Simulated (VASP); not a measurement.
# Geometry relaxation, with input and output: LiPd (part 1 of 3)

LiPd (slab, 6 atoms in the cell), computed with Kohn-Sham DFT of a periodic cell, PBE with ULG, VASP PAW PBE potentials, minimal, release 54, no spin polarisation (VASP 6.6.1).

The structure derives from an entry of the Crystallography Open Database. It belongs to a series of runs on one base structure; here: the (0 0 1) slab of LiPd, cut from the database cell, not relaxed.

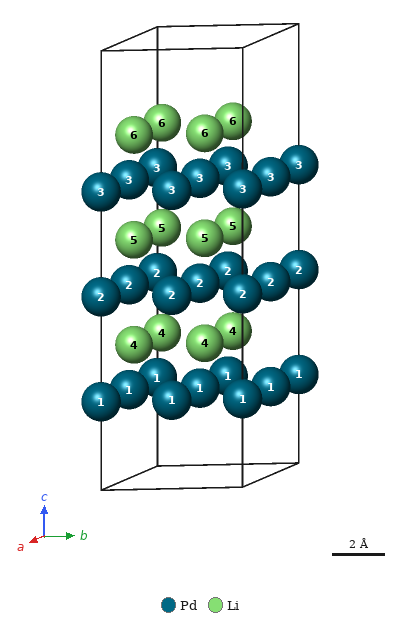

**Figure 1.** The input geometry (spheres-only view of the 2 × 2 repeat of the cell, with the vacuum cut short, seen slightly off an axis; atoms are numbered from 1 in the order of the input).

INCAR:
```
SYSTEM = LiPd
PREC     = Accurate       ! precision mode
ENCUT    = 500            ! plane-wave cutoff, eV
EDIFF    = 1E-6           ! SCF threshold, eV
ISMEAR   = -1             ! smearing method
SIGMA    = 0.02           ! smearing width, eV
LREAL    = .FALSE.        ! projectors in reciprocal space
LASPH    = .TRUE.         ! aspherical terms in the spheres
NELM     = 60             ! most SCF steps
ALGO     = Normal         ! electronic algorithm
ISIF     = 2              ! what is computed and relaxed
LWAVE    = .FALSE.        ! write WAVECAR
LCHARG   = .FALSE.        ! write CHGCAR
LDIPOL   = .TRUE.       
IDIPOL   = 3            
DIPOL    = 0.5 0.5 0.500
GGA      = PE             ! functional
IVDW     = 3              ! dispersion correction
IBRION   = 2              ! ionic algorithm
NSW      = 60             ! ionic steps
EDIFFG   = -0.01          ! ionic threshold
```

KPOINTS:
```
Automatic mesh
0
G
  11 11 1
  0 0 0
```

POSCAR:
```
LiPd
1.0
    2.7669990074      0.0000000000      0.0000000000
   -1.3834995037      2.3962914327      0.0000000000
    0.0000000000      0.0000000000     25.3725000000
Pd Li
3 3
Direct
    0.0000000000      0.0000000000      0.2955956252
    0.0000000000      0.0000000000      0.4591191250
    0.0000000000      0.0000000000      0.6226426249
    0.6666666667      0.3333333334      0.3773573751
    0.6666666667      0.3333333334      0.5408808750
    0.6666666667      0.3333333334      0.7044043748
```

Launched with:
```bash
mpirun -np 1 vasp_std > vasp.out
```

OSZICAR:
```
N       E                     dE             d eps       ncg     rms          rms(c)
DAV:   1     0.176995996445E+03    0.17700E+03   -0.13305E+04   656   0.130E+03
DAV:   2    -0.127858945480E+02   -0.18978E+03   -0.17841E+03   792   0.256E+02
DAV:   3    -0.244411730654E+02   -0.11655E+02   -0.10714E+02   812   0.570E+01
DAV:   4    -0.250571550415E+02   -0.61598E+00   -0.56229E+00   768   0.125E+01
DAV:   5    -0.250887492536E+02   -0.31594E-01   -0.31280E-01   872   0.264E+00    0.991E+00
DAV:   6    -0.250897807872E+02   -0.10315E-02   -0.29033E+01   776   0.346E+01    0.905E+00
DAV:   7    -0.327562365784E+02   -0.76665E+01   -0.39604E+01  1004   0.301E+01    0.216E+01
DAV:   8    -0.229783590712E+02    0.97779E+01   -0.60192E+01   996   0.272E+01    0.580E+00
DAV:   9    -0.234353269102E+02   -0.45697E+00   -0.15520E+01   796   0.174E+01    0.446E+00
DAV:  10    -0.229743060647E+02    0.46102E+00   -0.25634E+00   760   0.102E+01    0.317E+00
DAV:  11    -0.229454475837E+02    0.28858E-01   -0.16086E+00   780   0.599E+00    0.163E+00
DAV:  12    -0.229512134750E+02   -0.57659E-02   -0.70367E-01   776   0.276E+00    0.159E+00
DAV:  13    -0.229443702398E+02    0.68432E-02   -0.56012E-02   724   0.104E+00    0.141E+00
DAV:  14    -0.229398010851E+02    0.45692E-02   -0.33450E-01   840   0.382E+00    0.154E+00
DAV:  15    -0.229064402230E+02    0.33361E-01   -0.16917E-01   888   0.220E+00    0.608E-01
DAV:  16    -0.228998419769E+02    0.65982E-02   -0.14999E-02   772   0.103E+00    0.308E-01
DAV:  17    -0.228989486011E+02    0.89338E-03   -0.43327E-03   828   0.700E-01    0.281E-01
DAV:  18    -0.228983350035E+02    0.61360E-03   -0.21367E-03   728   0.377E-01    0.972E-02
DAV:  19    -0.228982129638E+02    0.12204E-03   -0.49736E-04   816   0.146E-01    0.578E-02
DAV:  20    -0.228981269640E+02    0.86000E-04   -0.16584E-04   740   0.807E-02    0.342E-02
DAV:  21    -0.228981943463E+02   -0.67382E-04   -0.74678E-05   740   0.698E-02    0.378E-02
DAV:  22    -0.228981935040E+02    0.84226E-06   -0.76263E-05   668   0.701E-02    0.192E-02
DAV:  23    -0.228982347258E+02   -0.41222E-04   -0.25006E-05   692   0.428E-02    0.157E-02
DAV:  24    -0.228982841949E+02   -0.49469E-04   -0.24187E-05   740   0.412E-02    0.979E-03
DAV:  25    -0.228983032678E+02   -0.19073E-04   -0.32944E-06   656   0.158E-02    0.568E-03
DAV:  26    -0.228983577959E+02   -0.54528E-04   -0.52141E-06   644   0.127E-02    0.875E-03
DAV:  27    -0.228983646840E+02   -0.68881E-05   -0.92324E-07   412   0.818E-03    0.794E-03
DAV:  28    -0.228983783267E+02   -0.13643E-04   -0.12150E-06   460   0.114E-02    0.513E-03
DAV:  29    -0.228983811421E+02   -0.28155E-05   -0.59574E-07   488   0.563E-03    0.269E-03
DAV:  30    -0.228983821227E+02   -0.98059E-06   -0.36327E-07   396   0.408E-03
   1 F= -.22953829E+02 E0= -.22951434E+02  d E =-.229538E+02
       N       E                     dE             d eps       ncg     rms          rms(c)
DAV:   1    -0.229075725186E+02   -0.91914E-02   -0.19296E+00   640   0.783E+00    0.167E-01
DAV:   2    -0.229152470693E+02   -0.76746E-02   -0.99516E-02   724   0.171E+00    0.781E-01
DAV:   3    -0.229101061981E+02    0.51409E-02   -0.71116E-02   724   0.147E+00    0.252E-01
DAV:   4    -0.229093229862E+02    0.78321E-03   -0.37022E-03   844   0.634E-01    0.166E-01
DAV:   5    -0.229090455841E+02    0.27740E-03   -0.23057E-03   848   0.391E-01    0.110E-01
DAV:   6    -0.229089992981E+02    0.46286E-04   -0.17654E-03   816   0.337E-01    0.105E-01
DAV:   7    -0.229087100108E+02    0.28929E-03   -0.71819E-04   796   0.191E-01    0.173E-02
DAV:   8    -0.229087091398E+02    0.87107E-06   -0.30473E-05   780   0.444E-02    0.615E-03
DAV:   9    -0.229087091874E+02   -0.47636E-07   -0.27337E-06   624   0.983E-03
   2 F= -.22964219E+02 E0= -.22961836E+02  d E =-.103900E-01
       N       E                     dE             d eps       ncg     rms          rms(c)
DAV:   1    -0.229118371763E+02   -0.31280E-02   -0.10486E+01   640   0.183E+01    0.356E-01
DAV:   2    -0.229437922278E+02   -0.31955E-01   -0.36476E-01   728   0.354E+00    0.106E+00
DAV:   3    -0.229300719525E+02    0.13720E-01   -0.22332E-01   704   0.286E+00    0.460E-01
DAV:   4    -0.229194214108E+02    0.10651E-01   -0.18293E-02   872   0.154E+00    0.242E-01
DAV:   5    -0.229197325250E+02   -0.31111E-03   -0.43545E-03   832   0.525E-01    0.200E-01
DAV:   6    -0.229214860213E+02   -0.17535E-02   -0.14693E-02   920   0.861E-01    0.409E-01
DAV:   7    -0.229201386152E+02    0.13474E-02   -0.14212E-03   728   0.288E-01    0.246E-01
DAV:   8    -0.229181958675E+02    0.19427E-02   -0.30751E-03   740   0.376E-01    0.300E-02
DAV:   9    -0.229181830217E+02    0.12846E-04   -0.19894E-04   788   0.980E-02    0.485E-02
DAV:  10    -0.229181637032E+02    0.19319E-04   -0.23465E-05   768   0.641E-02    0.946E-03
DAV:  11    -0.229181680993E+02   -0.43961E-05   -0.87864E-06   764   0.222E-02    0.202E-02
DAV:  12    -0.229181630410E+02    0.50582E-05   -0.42274E-06   520   0.237E-02    0.351E-03
DAV:  13    -0.229181638428E+02   -0.80172E-06   -0.76920E-07   492   0.723E-03
   3 F= -.22973833E+02 E0= -.22971516E+02  d E =-.200039E-01
       N       E                     dE             d eps       ncg     rms          rms(c)
DAV:   1    -0.229181773793E+02   -0.14338E-04   -0.18442E-02   640   0.764E-01    0.175E-02
DAV:   2    -0.229182395719E+02   -0.62193E-04   -0.39535E-04   720   0.173E-01    0.693E-02
DAV:   3    -0.229182126872E+02    0.26885E-04   -0.94945E-05   744   0.130E-01    0.414E-02
DAV:   4    -0.229181939550E+02    0.18732E-04   -0.47159E-05   876   0.703E-02    0.142E-02
DAV:   5    -0.229181911388E+02    0.28162E-05   -0.20608E-05   752   0.330E-02    0.985E-03
DAV:   6    -0.229181912242E+02   -0.85426E-07   -0.14685E-05   584   0.287E-02    0.947E-03
DAV:   7    -0.229181890513E+02    0.21729E-05   -0.55583E-06   668   0.170E-02    0.954E-04
DAV:   8    -0.229181891944E+02   -0.14315E-06   -0.26523E-07   396   0.406E-03
   4 F= -.22973851E+02 E0= -.22971524E+02  d E =-.200222E-01
       N       E                     dE             d eps       ncg     rms          rms(c)
DAV:   1    -0.229189758675E+02   -0.78682E-03   -0.83903E-02   640   0.173E+00    0.112E-01
DAV:   2    -0.229252058681E+02   -0.62300E-02   -0.62709E-02   864   0.110E+00    0.729E-01
DAV:   3    -0.229198094706E+02    0.53964E-02   -0.50932E-02   940   0.136E+00    0.151E-01
DAV:   4    -0.229189749045E+02    0.83457E-03   -0.13324E-03   836   0.312E-01    0.429E-02
DAV:   5    -0.229189327994E+02    0.42105E-04   -0.23175E-04   768   0.949E-02    0.262E-02
DAV:   6    -0.229189254756E+02    0.73238E-05   -0.43474E-05   752   0.478E-02    0.110E-02
DAV:   7    -0.229189226129E+02    0.28627E-05   -0.19937E-05   740   0.298E-02    0.824E-03
DAV:   8    -0.229189216684E+02    0.94449E-06   -0.33292E-06   556   0.158E-02
   5 F= -.22974587E+02 E0= -.22972299E+02  d E =-.735764E-03
       N       E                     dE             d eps       ncg     rms          rms(c)
DAV:   1    -0.229194737463E+02   -0.55113E-03   -0.70955E-01   640   0.504E+00    0.223E-01
DAV:   2    -0.229352959409E+02   -0.15822E-01   -0.16867E-01   836   0.199E+00    0.104E+00
DAV:   3    -0.229234812546E+02    0.11815E-01   -0.13976E-01   900   0.231E+00    0.213E-01
DAV:   4    -0.229196553464E+02    0.38259E-02   -0.82996E-03   860   0.790E-01    0.131E-01
DAV:   5    -0.229193840673E+02    0.27128E-03   -0.90602E-04   804   0.231E-01    0.512E-02
DAV:   6    -0.229193424257E+02    0.41642E-04   -0.16628E-04   708   0.906E-02    0.381E-02
DAV:   7    -0.229193407526E+02    0.16731E-05   -0.30537E-04   740   0.833E-02    0.394E-02
DAV:   8    -0.229193187911E+02    0.21962E-04   -0.75851E-05   788   0.887E-02    0.295E-02
DAV:   9    -0.229193100853E+02    0.87058E-05   -0.74575E-06   732   0.272E-02    0.939E-03
DAV:  10    -0.229193099829E+02    0.10237E-06   -0.56822E-06   680   0.162E-02
   6 F= -.22974986E+02 E0= -.22972815E+02  d E =-.113523E-02
       N       E                     dE             d eps       ncg     rms          rms(c)
DAV:   1    -0.229195309747E+02   -0.22089E-03   -0.85841E-02   640   0.175E+00    0.129E-01
DAV:   2    -0.229242227422E+02   -0.46918E-02   -0.83089E-03   844   0.132E+00    0.384E-01
DAV:   3    -0.229207792708E+02    0.34435E-02   -0.11279E-02   868   0.109E+00    0.202E-01
DAV:   4    -0.229195850983E+02    0.11942E-02   -0.28937E-03   912   0.412E-01    0.114E-01
DAV:   5    -0.229195208706E+02    0.64228E-04   -0.35818E-04   756   0.116E-01    0.553E-02
DAV:   6    -0.229194789146E+02    0.41956E-04   -0.12274E-04   868   0.109E-01    0.351E-02
DAV:   7    -0.229194696189E+02    0.92957E-05   -0.24764E-05   836   0.705E-02    0.206E-02
DAV:   8    -0.229194668813E+02    0.27376E-05   -0.40618E-06   696   0.165E-02    0.106E-02
DAV:   9    -0.229194659646E+02    0.91670E-06   -0.11700E-06   480   0.142E-02
   7 F= -.22975138E+02 E0= -.22972928E+02  d E =-.128706E-02
       N       E                     dE             d eps       ncg     rms          rms(c)
DAV:   1    -0.229195756805E+02   -0.10880E-03   -0.78746E-02   640   0.153E+00    0.357E-02
DAV:   2    -0.229198850974E+02   -0.30942E-03   -0.14935E-03   772   0.369E-01    0.174E-01
DAV:   3    -0.229197552191E+02    0.12988E-03   -0.42693E-04   784   0.287E-01    0.728E-02
DAV:   4    -0.229196583201E+02    0.96899E-04   -0.22639E-04   888   0.139E-01    0.270E-02
DAV:   5    -0.229196454134E+02    0.12907E-04   -0.21024E-05   744   0.354E-02    0.145E-02
DAV:   6    -0.229196452922E+02    0.12115E-06   -0.31261E-05   724   0.316E-02    0.980E-03
DAV:   7    -0.229196426441E+02    0.26481E-05   -0.34248E-05   708   0.393E-02    0.110E-02
DAV:   8    -0.229196402862E+02    0.23580E-05   -0.52865E-06   520   0.189E-02    0.197E-03
DAV:   9    -0.229196402573E+02    0.28832E-07   -0.35822E-07   364   0.396E-03
   8 F= -.22975290E+02 E0= -.22973085E+02  d E =-.151811E-03
       N       E                     dE             d eps       ncg     rms          rms(c)
DAV:   1    -0.229194067387E+02    0.23355E-03   -0.55517E-01   640   0.407E+00    0.873E-02
DAV:   2    -0.229210756108E+02   -0.16689E-02   -0.11858E-02   768   0.890E-01    0.405E-01
DAV:   3    -0.229204302334E+02    0.64538E-03   -0.47474E-03   784   0.705E-01    0.149E-01
DAV:   4    -0.229200456508E+02    0.38458E-03   -0.13543E-03   876   0.334E-01    0.850E-02
DAV:   5    -0.229199115967E+02    0.13405E-03   -0.19866E-04   792   0.115E-01    0.398E-02
DAV:   6    -0.229199182162E+02   -0.66195E-05   -0.25763E-04   740   0.860E-02    0.259E-02
DAV:   7    -0.229199010659E+02    0.17150E-04   -0.30546E-04   784   0.117E-01    0.447E-02
DAV:   8    -0.229198736040E+02    0.27462E-04   -0.38711E-05   788   0.623E-02    0.666E-03
DAV:   9    -0.229198730302E+02    0.57382E-06   -0.29938E-06   576   0.123E-02
   9 F= -.22975463E+02 E0= -.22973266E+02  d E =-.325292E-03
       N       E                     dE             d eps       ncg     rms          rms(c)
DAV:   1    -0.229198932725E+02   -0.19669E-04   -0.77524E-02   640   0.161E+00    0.281E-02
DAV:   2    -0.229201899063E+02   -0.29663E-03   -0.15052E-03   744   0.319E-01    0.116E-01
DAV:   3    -0.229200549157E+02    0.13499E-03   -0.55464E-04   740   0.256E-01    0.673E-02
DAV:   4    -0.229199712245E+02    0.83691E-04   -0.15816E-04   768   0.119E-01    0.270E-02
DAV:   5    -0.229199674813E+02    0.37431E-05   -0.24040E-05   816   0.408E-02    0.184E-02
DAV:   6    -0.229199651126E+02    0.23688E-05   -0.28940E-05   792   0.394E-02    0.131E-02
DAV:   7    -0.229199597668E+02    0.53458E-05   -0.22575E-05   752   0.305E-02    0.391E-03
DAV:   8    -0.229199596217E+02    0.14507E-06   -0.10217E-06   416   0.989E-03
  10 F= -.22975528E+02 E0= -.22973318E+02  d E =-.642749E-04
```

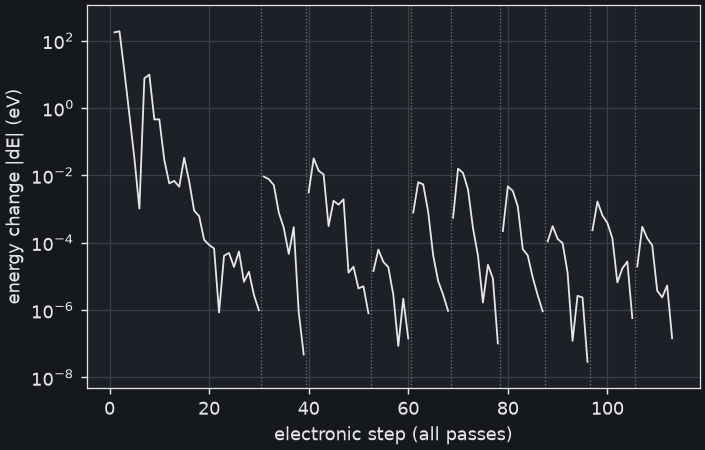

**Figure 2.** Convergence of the self-consistent field: energy change |dE| against the electronic step. Each stretch between dotted lines is the SCF of one geometry step of a relaxation. The 10 ionic steps take 8 to 30 electronic steps each. The density is held fixed in the first few steps, and dE rises again when its update begins.

Parts of OUTCAR:
```
SYSTEM = LiPd
   PREC = Accurate
   ENCUT = 500
   EDIFF = 1E-6
   ISMEAR = -1
   LREAL = .FALSE.
   LASPH = .TRUE.
   NELM = 60
   ISIF = 2
   GGA = PE
   IVDW = 3
   IBRION = 2
   NSW = 60
   EDIFFG = -0.01
  IVDW =   3
  VDW_C6 =    0.238   0.045 Jnm^6/mol
  VDW_R0 =    2.899   2.451 A
  VDW_RADIUS =    50.000 A
  VDW_S6 =    0.7012 A
  VDW_D =    0.6966 A

 ion  position               nearest neighbor table
   1  0.000  0.000  0.296-   4 2.62   4 2.62   4 2.62
   2  0.000  0.000  0.459-   4 2.62   4 2.62   4 2.62   5 2.62   5 2.62   5 2.62
   3  0.000  0.000  0.623-   6 2.62   5 2.62   6 2.62   6 2.62   5 2.62   5 2.62
   4  0.667  0.333  0.377-   1 2.62   2 2.62   1 2.62   1 2.62   2 2.62   2 2.62
   5  0.667  0.333  0.541-   3 2.62   3 2.62   3 2.62   2 2.62   2 2.62   2 2.62
   6  0.667  0.333  0.704-   3 2.62   3 2.62   3 2.62

  LATTYP: Found a hexagonal cell.
 ALAT       =     2.7669990074
 C/A-ratio  =     9.1696816414

  Lattice vectors:

 A1 = (   2.7669990074,   0.0000000000,   0.0000000000)
 A2 = (  -1.3834995037,   2.3962914327,   0.0000000000)
 A3 = (   0.0000000000,   0.0000000000,  25.3725000000)

Analysis of symmetry for initial positions (statically):
=====================================================================
 Subroutine PRICEL returns:
 Original cell was already a primitive cell.

 Routine SETGRP: Setting up the symmetry group for a
 hexagonal supercell.

 Subroutine GETGRP returns: Found  6 space group operations
 (whereof  6 operations were pure point group operations)
 out of a pool of 24 trial point group operations.

The static configuration has the point symmetry C_3v.

Analysis of symmetry for dynamics (positions and initial velocities):
=====================================================================
 Subroutine PRICEL returns:
 Original cell was already a primitive cell.

 Routine SETGRP: Setting up the symmetry group for a
 hexagonal supercell.

 Subroutine GETGRP returns: Found  6 space group operations
 (whereof  6 operations were pure point group operations)
 out of a pool of 24 trial point group operations.

The dynamic configuration has the point symmetry C_3v.

 Subroutine INISYM returns: Found  6 space group operations
 (whereof  6 operations are pure point group operations),
 and found     1 'primitive' translations

----------------------------------------------------------------------------------------

                                     Primitive cell

  volume of cell :     168.2333

  direct lattice vectors                    reciprocal lattice vectors
     2.766999007  0.000000000  0.000000000     0.361402370  0.208655756  0.000000000
    -1.383499504  2.396291433  0.000000000     0.000000000  0.417311512  0.000000000
     0.000000000  0.000000000 25.372500000     0.000000000  0.000000000  0.039412750

  length of vectors
     2.766999007  2.766999007 25.372500000     0.417311512  0.417311512  0.039412750

  position of ions in fractional coordinates (direct lattice)
     0.000000000  0.000000000  0.295595625
     0.000000000  0.000000000  0.459119125
     0.000000000  0.000000000  0.622642625
     0.666666667  0.333333333  0.377357375
     0.666666667  0.333333333  0.540880875
     0.666666667  0.333333333  0.704404375

  ion indices of the primitive-cell ions
   primitive index   ion index
                 1           1
                 2           2
                 3           3
                 4           4
                 5           5
                 6           6

----------------------------------------------------------------------------------------

 KPOINTS: Automatic mesh

Automatic generation of k-mesh.
 Grid dimensions read from file:
 generate k-points for:   11   11    1

 Generating k-lattice:

  Cartesian coordinates                     Fractional coordinates (reciprocal lattice)
     0.032854761  0.018968705  0.000000000     0.090909091  0.000000000  0.000000000
     0.000000000  0.037937410  0.000000000     0.000000000  0.090909091  0.000000000
     0.000000000  0.000000000  0.039412750     0.000000000  0.000000000  1.000000000

  Length of vectors
     0.037937410  0.037937410  0.039412750

  Shift w.r.t. Gamma in fractional coordinates (k-lattice)
     0.000000000  0.000000000  0.000000000

 Subroutine IBZKPT returns following result:
 ===========================================

 Found     16 irreducible k-points:
```

(Continued in part 2 of 3.)

The VASP run behind this (6 atoms in its input) took 9.1 min of wall time on one MPI rank of Intel Xeon Platinum 8375C (Ice Lake). The host was shared with other jobs, which can slow a run.

Checking the settings:

There is a warning in the output of the VASP run above:

```
Your highest band is occupied at some k-points! Unless you are
performing a calculation for an insulator or semiconductor, without
unoccupied bands, you have included TOO FEW BANDS!! Please increase
the parameter NBANDS in file INCAR to ensure that the highest band
is unoccupied at all k-points. It is always recommended to include
a few unoccupied bands to accelerate the convergence of
molecular-dynamics runs (even for insulators or semiconductors),
since the presence of unoccupied bands improves wavefunction
prediction and helps to suppress 'band-crossings'.
```

With 20 bands the highest one wasn't always empty. A run without an empty band can't tell whether further states should be occupied, and if they should, its results are off.

So the calculation was run again with this line in the INCAR, all else as before:

```
NBANDS = 28
```

The warning no longer appears.

|  | first run | second run |
| --- | --- | --- |
| energy per atom, σ → 0 (eV) | -3.8289 | -3.8289 |

Here the values hardly move, which could only be known by checking.

Both runs used VASP 6.6.1, the later one in a build with local bug fixes. The second took 198 s on one core of an Intel Xeon 6975P-C, on a shared host.
